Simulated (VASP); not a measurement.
## Geometry relaxation of TaSn (part 5 of 5)

TaSn (P1, 8 atoms in the cell); Kohn-Sham DFT of a periodic cell, PBE, VASP PAW PBE potentials, recommended, no spin polarisation (VASP 6.6.1); cutoff 520 eV, 4×4×4 k-mesh, Gaussian smearing of 0.15 eV. The structure was built on a prototype by a generator; it need not be a known phase.

Geometry of the input (Å; fractional positions):
```
5.4621  0.0014  0.0728
0.0014  5.5063  -0.0396
0.0728  -0.0396  5.3542
Ta 0.1305  0.1372  0.1419
Ta 0.6320  0.3528  0.8590
Ta 0.8682  0.6390  0.3538
Ta 0.3524  0.8577  0.6318
Sn 0.8491  0.8480  0.8326
Sn 0.3544  0.6663  0.1549
Sn 0.1453  0.3291  0.6356
Sn 0.6503  0.1691  0.3423
```

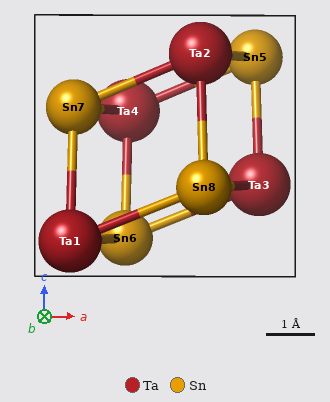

The geometry at step 17, counting from 0 (ball-and-stick view of the cell of the calculation, along the b axis; atoms are numbered from 1 in the order of the input).

## Trajectory as extended XYZ, continued
```
8
Lattice="5.4375 -0.0258 -0.0051 -0.0263 5.4165 0.0152 -0.0058 0.0148 5.4785" Properties=species:S:1:pos:R:3:forces:R:3 step=4 energy=-62.12504
Ta    0.7327    0.7520    0.7316   -0.1065   0.1835   0.0990
Ta    3.4259    1.9257    4.6932    0.0534  -0.0576  -0.0763
Ta    4.6803    3.4622    1.9351    0.0830   0.2449  -0.0304
Ta    1.9180    4.6429    3.4967    0.0454  -0.1525  -0.0519
Sn    4.5687    4.5671    4.5936    0.0302  -0.0842   0.1027
Sn    1.9086    3.5717    0.8186   -0.2596  -0.2233  -0.0098
Sn    0.7862    1.8343    3.5378    0.0018   0.3452   0.0522
Sn    3.5055    0.8622    1.8848    0.1524  -0.2560  -0.0854
8
Lattice="5.4351 -0.0260 -0.0063 -0.0265 5.4134 0.0155 -0.0070 0.0151 5.4768" Properties=species:S:1:pos:R:3:forces:R:3 step=5 energy=-62.12486
Ta    0.7324    0.7519    0.7307   -0.1153   0.1761   0.1154
Ta    3.4232    1.9250    4.6908    0.0573  -0.0690  -0.0734
Ta    4.6775    3.4608    1.9336    0.0869   0.2323  -0.0317
Ta    1.9168    4.6401    3.4956    0.0283  -0.1442  -0.0567
Sn    4.5651    4.5642    4.5918    0.0392  -0.0724   0.0972
Sn    1.9070    3.5688    0.8176   -0.2595  -0.2062   0.0064
Sn    0.7851    1.8346    3.5374   -0.0008   0.3181   0.0309
Sn    3.5033    0.8607    1.8835    0.1638  -0.2348  -0.0882
8
Lattice="5.4364 -0.0259 -0.0057 -0.0264 5.4150 0.0154 -0.0063 0.0150 5.4777" Properties=species:S:1:pos:R:3:forces:R:3 step=6 energy=-62.12500
Ta    0.7325    0.7520    0.7311   -0.1080   0.1832   0.1034
Ta    3.4246    1.9253    4.6921    0.0558  -0.0611  -0.0761
Ta    4.6790    3.4616    1.9344    0.0833   0.2428  -0.0332
Ta    1.9174    4.6415    3.4962    0.0396  -0.1485  -0.0538
Sn    4.5670    4.5657    4.5927    0.0293  -0.0821   0.1030
Sn    1.9078    3.5703    0.8181   -0.2602  -0.2189  -0.0041
Sn    0.7857    1.8345    3.5376    0.0006   0.3364   0.0467
Sn    3.5044    0.8615    1.8842    0.1596  -0.2517  -0.0858
8
Lattice="5.4451 -0.0180 -0.0066 -0.0185 5.4314 0.0045 -0.0073 0.0040 5.4670" Properties=species:S:1:pos:R:3:forces:R:3 step=7 energy=-62.14676
Ta    0.7315    0.7642    0.7286   -0.0522   0.0080   0.0657
Ta    3.4345    1.9262    4.6734    0.0908  -0.0407  -0.0056
Ta    4.6941    3.4897    1.9209   -0.0368  -0.0274  -0.0051
Ta    1.9327    4.6433    3.4789   -0.0549   0.0827  -0.0704
Sn    4.5792    4.5708    4.5809    0.0685   0.0177   0.0662
Sn    1.9028    3.5679    0.8053   -0.1633  -0.0783   0.0372
Sn    0.7900    1.8562    3.5339    0.0181   0.0891   0.0088
Sn    3.5163    0.8480    1.8751    0.1299  -0.0511  -0.0968
8
Lattice="5.4474 -0.0159 -0.0068 -0.0164 5.4357 0.0016 -0.0075 0.0012 5.4642" Properties=species:S:1:pos:R:3:forces:R:3 step=8 energy=-62.14772
Ta    0.7313    0.7674    0.7279   -0.0349  -0.0278   0.0527
Ta    3.4371    1.9264    4.6685    0.1007  -0.0384   0.0086
Ta    4.6980    3.4970    1.9174   -0.0632  -0.1058   0.0033
Ta    1.9367    4.6437    3.4743   -0.0755   0.1412  -0.0739
Sn    4.5824    4.5722    4.5778    0.0781   0.0452   0.0630
Sn    1.9015    3.5673    0.8019   -0.1364  -0.0343   0.0509
Sn    0.7912    1.8619    3.5329    0.0156   0.0169  -0.0063
Sn    3.5195    0.8445    1.8728    0.1156   0.0031  -0.0984
8
Lattice="5.4506 -0.0093 -0.0036 -0.0098 5.4398 -0.0027 -0.0043 -0.0032 5.4859" Properties=species:S:1:pos:R:3:forces:R:3 step=9 energy=-62.15141
Ta    0.7311    0.7685    0.7330   -0.0051   0.0128   0.0093
Ta    3.4490    1.9265    4.6873    0.0316   0.0037   0.0044
Ta    4.7038    3.5012    1.9249   -0.0701  -0.0785   0.0420
Ta    1.9430    4.6520    3.4821    0.0274   0.0970  -0.0457
Sn    4.5968    4.5787    4.5988   -0.0085   0.0070   0.0097
Sn    1.8996    3.5682    0.8051   -0.0621  -0.0465  -0.0010
Sn    0.7968    1.8652    3.5466    0.0459   0.0151   0.0225
Sn    3.5295    0.8457    1.8768    0.0409  -0.0108  -0.0412
8
Lattice="5.4502 -0.0102 -0.0040 -0.0107 5.4393 -0.0021 -0.0047 -0.0026 5.4828" Properties=species:S:1:pos:R:3:forces:R:3 step=10 energy=-62.15150
Ta    0.7311    0.7683    0.7323   -0.0095   0.0073   0.0191
Ta    3.4474    1.9265    4.6846    0.0414  -0.0031   0.0042
Ta    4.7030    3.5006    1.9239   -0.0727  -0.0845   0.0359
Ta    1.9421    4.6508    3.4810    0.0119   0.1069  -0.0520
Sn    4.5948    4.5778    4.5959    0.0067   0.0136   0.0237
Sn    1.8999    3.5680    0.8047   -0.0786  -0.0466   0.0042
Sn    0.7960    1.8648    3.5447    0.0426   0.0177   0.0183
Sn    3.5281    0.8455    1.8763    0.0582  -0.0113  -0.0534
8
Lattice="5.4390 -0.0066 -0.0038 -0.0071 5.4277 -0.0036 -0.0045 -0.0041 5.4809" Properties=species:S:1:pos:R:3:forces:R:3 step=11 energy=-62.15427
Ta    0.7287    0.7674    0.7340    0.0423   0.0239   0.0115
Ta    3.4461    1.9223    4.6826    0.0110   0.0237  -0.0257
Ta    4.6913    3.4907    1.9239   -0.0777  -0.0216   0.0252
Ta    1.9405    4.6487    3.4746    0.0485   0.0316  -0.0024
Sn    4.5906    4.5711    4.5963   -0.0316  -0.0179  -0.0123
Sn    1.8907    3.5576    0.8046   -0.0175  -0.0408  -0.0253
Sn    0.7981    1.8631    3.5442    0.0487   0.0319   0.0223
Sn    3.5272    0.8438    1.8706   -0.0237  -0.0307   0.0067
8
Lattice="5.4398 -0.0068 -0.0038 -0.0074 5.4286 -0.0035 -0.0045 -0.0040 5.4811" Properties=species:S:1:pos:R:3:forces:R:3 step=12 energy=-62.15429
Ta    0.7288    0.7674    0.7338    0.0376   0.0236   0.0123
Ta    3.4462    1.9226    4.6828    0.0152   0.0207  -0.0254
Ta    4.6921    3.4914    1.9239   -0.0795  -0.0279   0.0273
Ta    1.9406    4.6488    3.4750    0.0439   0.0384  -0.0066
Sn    4.5909    4.5716    4.5962   -0.0264  -0.0148  -0.0061
Sn    1.8914    3.5584    0.8046   -0.0261  -0.0450  -0.0221
Sn    0.7979    1.8633    3.5442    0.0501   0.0339   0.0234
Sn    3.5273    0.8439    1.8710   -0.0148  -0.0289  -0.0027
8
Lattice="5.4426 -0.0074 -0.0064 -0.0080 5.4329 -0.0025 -0.0071 -0.0030 5.4725" Properties=species:S:1:pos:R:3:forces:R:3 step=13 energy=-62.15598
Ta    0.7298    0.7692    0.7338    0.0467  -0.0239   0.0083
Ta    3.4478    1.9251    4.6731    0.0209   0.0377  -0.0200
Ta    4.6882    3.4909    1.9210   -0.0569  -0.0200   0.0194
Ta    1.9410    4.6572    3.4677    0.0029   0.0234   0.0044
Sn    4.5902    4.5753    4.5885   -0.0077   0.0014  -0.0054
Sn    1.8877    3.5578    0.8026   -0.0109  -0.0202  -0.0232
Sn    0.7994    1.8677    3.5400    0.0261   0.0236   0.0039
Sn    3.5295    0.8427    1.8647   -0.0211  -0.0219   0.0126
8
Lattice="5.4450 -0.0080 -0.0086 -0.0085 5.4365 -0.0017 -0.0094 -0.0022 5.4651" Properties=species:S:1:pos:R:3:forces:R:3 step=14 energy=-62.15658
Ta    0.7307    0.7708    0.7337    0.0492  -0.0633   0.0069
Ta    3.4491    1.9272    4.6647    0.0292   0.0530  -0.0171
Ta    4.6849    3.4905    1.9185   -0.0436  -0.0133   0.0120
Ta    1.9413    4.6645    3.4615   -0.0336   0.0064   0.0126
Sn    4.5896    4.5785    4.5819    0.0074   0.0085  -0.0020
Sn    1.8845    3.5572    0.8008   -0.0104  -0.0015  -0.0246
Sn    0.8007    1.8716    3.5364    0.0186   0.0409   0.0024
Sn    3.5315    0.8416    1.8592   -0.0167  -0.0307   0.0098
8
Lattice="5.4506 -0.0062 -0.0074 -0.0067 5.4445 -0.0017 -0.0082 -0.0022 5.4689" Properties=species:S:1:pos:R:3:forces:R:3 step=15 energy=-62.15761
Ta    0.7349    0.7697    0.7355    0.0184  -0.0468  -0.0145
Ta    3.4571    1.9340    4.6673    0.0199   0.0295   0.0004
Ta    4.6863    3.4947    1.9224   -0.0131  -0.0238   0.0089
Ta    1.9449    4.6747    3.4639   -0.0260  -0.0023   0.0047
Sn    4.5970    4.5870    4.5865    0.0011   0.0322   0.0050
Sn    1.8850    3.5611    0.8002   -0.0102   0.0001   0.0033
Sn    0.8055    1.8780    3.5400    0.0009   0.0181  -0.0080
Sn    3.5358    0.8414    1.8607    0.0088  -0.0071   0.0004
8
Lattice="5.4496 -0.0065 -0.0076 -0.0070 5.4431 -0.0017 -0.0084 -0.0022 5.4682" Properties=species:S:1:pos:R:3:forces:R:3 step=16 energy=-62.15743
Ta    0.7342    0.7699    0.7352    0.0244  -0.0519  -0.0113
Ta    3.4557    1.9328    4.6668    0.0246   0.0360  -0.0026
Ta    4.6860    3.4940    1.9217   -0.0227  -0.0282   0.0135
Ta    1.9443    4.6729    3.4634   -0.0290   0.0044   0.0048
Sn    4.5958    4.5855    4.5857    0.0041   0.0314   0.0074
Sn    1.8849    3.5604    0.8003   -0.0168  -0.0042  -0.0079
Sn    0.8047    1.8769    3.5394    0.0111   0.0332  -0.0039
Sn    3.5351    0.8414    1.8604    0.0042  -0.0206  -0.0001
8
Lattice="5.4499 -0.0064 -0.0076 -0.0070 5.4434 -0.0017 -0.0083 -0.0022 5.4684" Properties=species:S:1:pos:R:3:forces:R:3 step=17 energy=-62.15744
Ta    0.7343    0.7698    0.7352    0.0206  -0.0493  -0.0129
Ta    3.4560    1.9331    4.6669    0.0218   0.0329  -0.0010
Ta    4.6861    3.4941    1.9219   -0.0185  -0.0266   0.0123
Ta    1.9444    4.6733    3.4635   -0.0265   0.0005   0.0045
Sn    4.5961    4.5859    4.5859    0.0033   0.0313   0.0065
Sn    1.8849    3.5606    0.8003   -0.0116  -0.0001  -0.0044
Sn    0.8049    1.8772    3.5395    0.0059   0.0261  -0.0057
Sn    3.5353    0.8414    1.8605    0.0050  -0.0147   0.0007
8
Lattice="5.4481 -0.0045 -0.0054 -0.0050 5.4428 -0.0020 -0.0061 -0.0025 5.4666" Properties=species:S:1:pos:R:3:forces:R:3 step=18 energy=-62.15824
Ta    0.7373    0.7668    0.7356    0.0085  -0.0185  -0.0179
Ta    3.4599    1.9367    4.6657    0.0122   0.0124   0.0020
Ta    4.6829    3.4930    1.9243   -0.0149  -0.0204  -0.0015
Ta    1.9455    4.6751    3.4628   -0.0109  -0.0092   0.0068
Sn    4.5983    4.5879    4.5864   -0.0086   0.0386   0.0052
Sn    1.8838    3.5595    0.7995   -0.0116  -0.0056   0.0187
Sn    0.8086    1.8801    3.5390    0.0057   0.0042  -0.0063
Sn    3.5353    0.8404    1.8609    0.0198  -0.0015  -0.0070
8
Lattice="5.4475 -0.0037 -0.0046 -0.0042 5.4426 -0.0022 -0.0053 -0.0027 5.4659" Properties=species:S:1:pos:R:3:forces:R:3 step=19 energy=-62.15841
Ta    0.7384    0.7657    0.7357    0.0029  -0.0073  -0.0179
Ta    3.4614    1.9381    4.6653    0.0077   0.0047   0.0031
Ta    4.6816    3.4925    1.9253   -0.0138  -0.0181  -0.0047
Ta    1.9460    4.6758    3.4626   -0.0023  -0.0128   0.0053
Sn    4.5992    4.5887    4.5866   -0.0148   0.0402   0.0060
Sn    1.8834    3.5592    0.7992   -0.0070  -0.0041   0.0274
Sn    0.8100    1.8812    3.5388    0.0042  -0.0015  -0.0035
Sn    3.5354    0.8400    1.8611    0.0231  -0.0012  -0.0156
8
Lattice="5.4462 -0.0022 -0.0029 -0.0028 5.4422 -0.0024 -0.0036 -0.0029 5.4646" Properties=species:S:1:pos:R:3:forces:R:3 step=20 energy=-62.15856
Ta    0.7406    0.7635    0.7359   -0.0059   0.0212  -0.0208
Ta    3.4644    1.9409    4.6644   -0.0009  -0.0088   0.0054
Ta    4.6792    3.4917    1.9271   -0.0120  -0.0198  -0.0067
Ta    1.9468    4.6772    3.4620    0.0074  -0.0198   0.0076
Sn    4.6009    4.5903    4.5870   -0.0249   0.0449   0.0054
Sn    1.8826    3.5584    0.7986   -0.0040  -0.0039   0.0382
Sn    0.8128    1.8834    3.5384    0.0017  -0.0194  -0.0036
Sn    3.5354    0.8392    1.8614    0.0386   0.0055  -0.0256
8
Lattice="5.4467 -0.0028 -0.0035 -0.0033 5.4423 -0.0023 -0.0042 -0.0028 5.4651" Properties=species:S:1:pos:R:3:forces:R:3 step=21 energy=-62.15855
Ta    0.7398    0.7643    0.7358    0.0005   0.0018  -0.0191
Ta    3.4633    1.9399    4.6647    0.0096   0.0033   0.0024
Ta    4.6801    3.4920    1.9264   -0.0189  -0.0246  -0.0027
Ta    1.9465    4.6767    3.4622    0.0014  -0.0148   0.0076
Sn    4.6002    4.5897    4.5869   -0.0203   0.0483   0.0090
Sn    1.8829    3.5587    0.7988   -0.0175  -0.0108   0.0275
Sn    0.8118    1.8826    3.5386    0.0128   0.0027  -0.0011
Sn    3.5354    0.8395    1.8612    0.0324  -0.0058  -0.0238
8
Lattice="5.4463 -0.0024 -0.0031 -0.0029 5.4422 -0.0024 -0.0038 -0.0029 5.4648" Properties=species:S:1:pos:R:3:forces:R:3 step=22 energy=-62.15856
Ta    0.7403    0.7638    0.7359   -0.0058   0.0124  -0.0196
Ta    3.4640    1.9405    4.6645    0.0008  -0.0058   0.0045
Ta    4.6795    3.4918    1.9269   -0.0131  -0.0199  -0.0060
Ta    1.9467    4.6770    3.4621    0.0058  -0.0177   0.0072
Sn    4.6007    4.5901    4.5870   -0.0227   0.0446   0.0061
Sn    1.8827    3.5585    0.7987   -0.0057  -0.0035   0.0358
Sn    0.8124    1.8831    3.5385    0.0030  -0.0153  -0.0039
Sn    3.5354    0.8393    1.8613    0.0378   0.0052  -0.0242
8
Lattice="5.4485 -0.0025 -0.0017 -0.0031 5.4443 -0.0020 -0.0024 -0.0025 5.4591" Properties=species:S:1:pos:R:3:forces:R:3 step=23 energy=-62.15906
Ta    0.7424    0.7623    0.7348    0.0076   0.0214  -0.0108
Ta    3.4683    1.9433    4.6601   -0.0049   0.0066   0.0042
Ta    4.6786    3.4907    1.9271   -0.0115  -0.0160  -0.0072
Ta    1.9476    4.6795    3.4595    0.0096  -0.0045   0.0094
Sn    4.6029    4.5945    4.5842   -0.0256   0.0250  -0.0034
Sn    1.8818    3.5588    0.7991    0.0012  -0.0059   0.0274
Sn    0.8151    1.8855    3.5352    0.0045  -0.0235  -0.0085
Sn    3.5388    0.8384    1.8592    0.0191  -0.0030  -0.0111
8
Lattice="5.4490 -0.0026 -0.0013 -0.0031 5.4448 -0.0020 -0.0020 -0.0025 5.4576" Properties=species:S:1:pos:R:3:forces:R:3 step=24 energy=-62.15914
Ta    0.7429    0.7620    0.7346    0.0119   0.0215  -0.0086
Ta    3.4694    1.9440    4.6590   -0.0062   0.0104   0.0032
Ta    4.6784    3.4904    1.9271   -0.0116  -0.0169  -0.0071
Ta    1.9478    4.6802    3.4588    0.0096  -0.0012   0.0099
Sn    4.6034    4.5956    4.5835   -0.0314   0.0268  -0.0033
Sn    1.8816    3.5589    0.7992   -0.0014  -0.0103   0.0287
Sn    0.8157    1.8862    3.5344    0.0081  -0.0220  -0.0104
Sn    3.5397    0.8381    1.8586    0.0211  -0.0083  -0.0124
8
Lattice="5.4501 -0.0026 -0.0006 -0.0031 5.4459 -0.0018 -0.0013 -0.0023 5.4547" Properties=species:S:1:pos:R:3:forces:R:3 step=25 energy=-62.15926
Ta    0.7440    0.7612    0.7340    0.0161   0.0206  -0.0030
Ta    3.4716    1.9454    4.6568   -0.0081   0.0170   0.0021
Ta    4.6779    3.4899    1.9272   -0.0107  -0.0115  -0.0096
Ta    1.9482    4.6815    3.4574    0.0089   0.0056   0.0105
Sn    4.6046    4.5979    4.5821   -0.0355   0.0167  -0.0100
Sn    1.8812    3.5591    0.7994    0.0019  -0.0115   0.0285
Sn    0.8171    1.8874    3.5328    0.0111  -0.0228  -0.0176
Sn    3.5414    0.8377    1.8576    0.0163  -0.0141  -0.0009
8
Lattice="5.4523 -0.0027 0.0009 -0.0033 5.4480 -0.0015 0.0002 -0.0020 5.4488" Properties=species:S:1:pos:R:3:forces:R:3 step=26 energy=-62.15933
Ta    0.7461    0.7598    0.7329    0.0283   0.0259   0.0094
Ta    3.4760    1.9482    4.6523   -0.0150   0.0251  -0.0037
Ta    4.6770    3.4888    1.9273   -0.0074  -0.0097  -0.0059
Ta    1.9491    4.6841    3.4547    0.0108   0.0166   0.0108
Sn    4.6068    4.6024    4.5792   -0.0411  -0.0019  -0.0160
Sn    1.8803    3.5594    0.7998    0.0094  -0.0121   0.0228
Sn    0.8198    1.8899    3.5295    0.0136  -0.0266  -0.0273
Sn    3.5449    0.8367    1.8554    0.0014  -0.0173   0.0100
8
Lattice="5.4512 -0.0027 0.0001 -0.0032 5.4469 -0.0016 -0.0006 -0.0021 5.4519" Properties=species:S:1:pos:R:3:forces:R:3 step=27 energy=-62.15933
Ta    0.7450    0.7605    0.7335    0.0249   0.0177   0.0015
Ta    3.4737    1.9468    4.6546   -0.0056   0.0240  -0.0015
Ta    4.6775    3.4893    1.9273   -0.0141  -0.0159  -0.0064
Ta    1.9487    4.6827    3.4561    0.0072   0.0116   0.0126
Sn    4.6056    4.6001    4.5807   -0.0430   0.0218  -0.0082
Sn    1.8808    3.5592    0.7996   -0.0067  -0.0191   0.0302
Sn    0.8184    1.8886    3.5312    0.0184  -0.0177  -0.0219
Sn    3.5431    0.8372    1.8565    0.0188  -0.0225  -0.0064
8
Lattice="5.4517 -0.0027 0.0005 -0.0032 5.4474 -0.0016 -0.0002 -0.0021 5.4503" Properties=species:S:1:pos:R:3:forces:R:3 step=28 energy=-62.15934
Ta    0.7456    0.7602    0.7332    0.0243   0.0227   0.0055
Ta    3.4748    1.9475    4.6535   -0.0112   0.0231  -0.0014
Ta    4.6772    3.4891    1.9273   -0.0082  -0.0115  -0.0068
Ta    1.9489    4.6834    3.4554    0.0113   0.0130   0.0109
Sn    4.6062    4.6013    4.5800   -0.0419   0.0080  -0.0126
Sn    1.8806    3.5593    0.7997    0.0038  -0.0142   0.0264
Sn    0.8191    1.8893    3.5303    0.0129  -0.0243  -0.0250
Sn    3.5440    0.8369    1.8559    0.0090  -0.0167   0.0028
8
Lattice="5.4535 -0.0025 0.0012 -0.0030 5.4517 -0.0002 0.0005 -0.0007 5.4506" Properties=species:S:1:pos:R:3:forces:R:3 step=29 energy=-62.15968
Ta    0.7488    0.7602    0.7332    0.0084   0.0105  -0.0039
Ta    3.4779    1.9534    4.6540   -0.0141   0.0197  -0.0043
Ta    4.6753    3.4893    1.9294    0.0194   0.0020   0.0014
Ta    1.9499    4.6893    3.4577   -0.0014   0.0026   0.0023
Sn    4.6057    4.6093    4.5819   -0.0098  -0.0013  -0.0125
Sn    1.8798    3.5606    0.8028   -0.0048  -0.0068   0.0163
Sn    0.8221    1.8922    3.5300    0.0014  -0.0128  -0.0113
Sn    3.5474    0.8360    1.8556    0.0010  -0.0140   0.0119
```

## Key numbers

```json
{"quantity": "outcome", "value": "converged"}
{"quantity": "space group (tolerance 0.01 Å)", "value": "P1 (1) → P2₁ (4)"}
{"quantity": "electrons treated", "value": "100"}
{"quantity": "free energy", "value": "−62.1597 eV"}
{"quantity": "Fermi energy", "value": "8.223 eV"}
{"quantity": "gap on the k-point mesh", "value": "none (metallic)"}
{"quantity": "pressure", "value": "−0.12 GPa"}
{"quantity": "final volume", "value": "162.05 Å³"}
{"quantity": "largest force (length of the vector) at the end", "value": "0.025 eV/Å"}
{"quantity": "final cell", "value": "a = 5.453 Å, b = 5.452 Å, c = 5.451 Å, α = 90.01°, β = 89.98°, γ = 90.06°"}
{"quantity": "wall time", "value": "17 min (CPU time 63 min)"}
{"quantity": "peak memory", "value": "0.33 GiB"}
```

## Notes

Spin–orbit coupling is left out, which matters for Ta.

Hardware used: 4 MPI ranks of Intel Xeon Platinum 8259CL (Skylake/Cascade Lake). The host was shared with other jobs.

Refining the calculation:

The output of the VASP run above holds a warning:

```
You have a (more or less) 'small supercell' and for smaller cells
it is recommended to use the reciprocal-space projection scheme!
The real-space optimization is not efficient for small cells and it
is also less accurate ...
Therefore, set LREAL=.FALSE. in the INCAR file.
```

LREAL = Auto evaluates the projectors on a real-space grid. That approximation is meant to save time in large cells, and LREAL = .FALSE. avoids its error.

So the calculation was run again with this line in the INCAR, all else as before:

```
LREAL = .FALSE.
```

The warning no longer appears.

|  | first run | second run |
| --- | --- | --- |
| energy per atom, σ → 0 (eV) | -7.7683 | -7.7677 |
| relaxed volume per atom (Å³) | 20.26 | 20.24 |
| relaxed length of the first cell vector (Å) | 5.453 | 5.450 |
| relaxed length of the second cell vector (Å) | 5.452 | 5.447 |
| relaxed length of the third cell vector (Å) | 5.451 | 5.455 |

Here the values hardly move, which could only be known by checking.

Both runs used VASP 6.6.1, the later one in a build with local bug fixes. The second took 22 min on one core of an Intel Xeon 6975P-C, on a shared host.

Launch command:

```sh
cat potpaw_PBE.64/Ta_pv/POTCAR potpaw_PBE.64/Sn_d/POTCAR > POTCAR
mpirun -np 4 vasp_std > vasp.out
```
